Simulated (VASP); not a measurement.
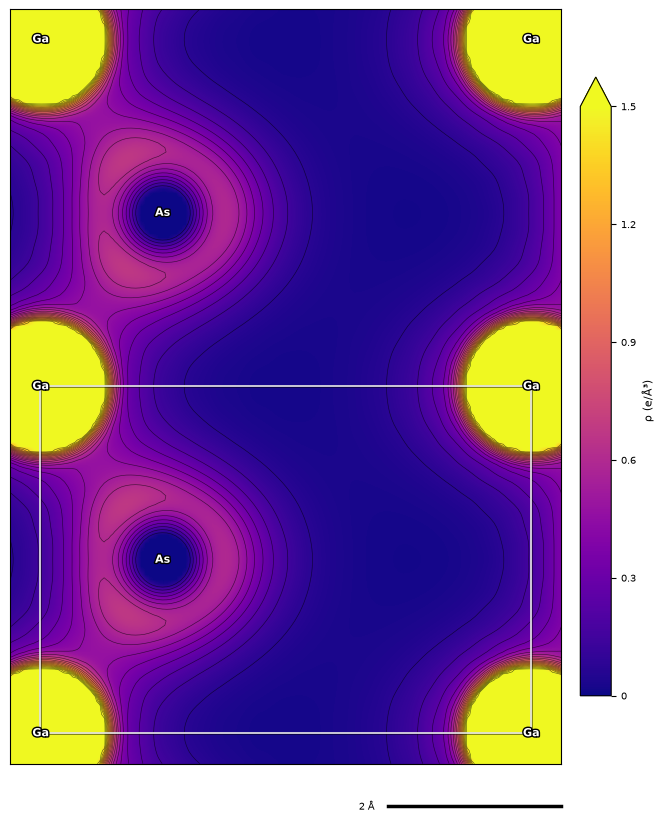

Figure 1: GaAs (slab). Valence electron density on the (001) plane of the calculation cell.

Not relaxed (largest force component 1.6 eV/Å).

Computed with Kohn-Sham DFT of a periodic cell, PBEsol, VASP PAW PBE potentials, recommended in VASP 6.6.1.

The density is the valence pseudo-density of a PAW calculation; it isn't the true density close to the nuclei.

What do the fields say about this system?

Answer. The plane passes through Ga and As nuclei.
Ga–As (2.45 Å): ρ is about 0.49 e/Å³ halfway.
Between the atoms the lowest density in this plane is 0.02 e/Å³.

Time and hardware: the VASP run behind this needed 4.9 min on 8 MPI ranks of Intel Xeon Platinum 8375C (Ice Lake). Command: `mpirun -np 8 vasp_std > vasp.out`. The host was shared with other jobs.

Refining the calculation:

The output of the VASP run above holds a warning:

```
The minimum charge density times volume of the cell along the axis
of the dipole correction is larger 1E-1, which could mean that your
workfunction is not accurate as there is no field free region in
your cell. Please consider either increasing the size of your cell
along the dipole correction (vacuum dimension) or perhaps
increasing the precision of your calculation.
```

The vacuum is too thin. The density hasn't died away where the dipole correction puts its step in the potential, so the correction isn't reliable.

The run was repeated with 8 Å more vacuum around the slab, and nothing else changed.

The warning no longer appears.

|  | first run | second run |
| --- | --- | --- |
| gap on the k mesh (eV) | 0.28 | 0.35 |
| largest force on an atom (eV/Å) | 1.582 | 1.621 |

With the change the gap rises by 0.07 eV and the largest force rises by 0.039 eV/Å. As far as this setting goes, the second run's values are the better ones. The other settings are as before, and weren't tested. A separate warning, that VASP found no points to average the vacuum level over, does appear in the second run's output, so the level should be checked against the potential.

Both runs used VASP 6.6.1, the later one in a build with local bug fixes that don't change this comparison. The second took 19 min on one core of an Intel Xeon 6975P-C, on a shared host.
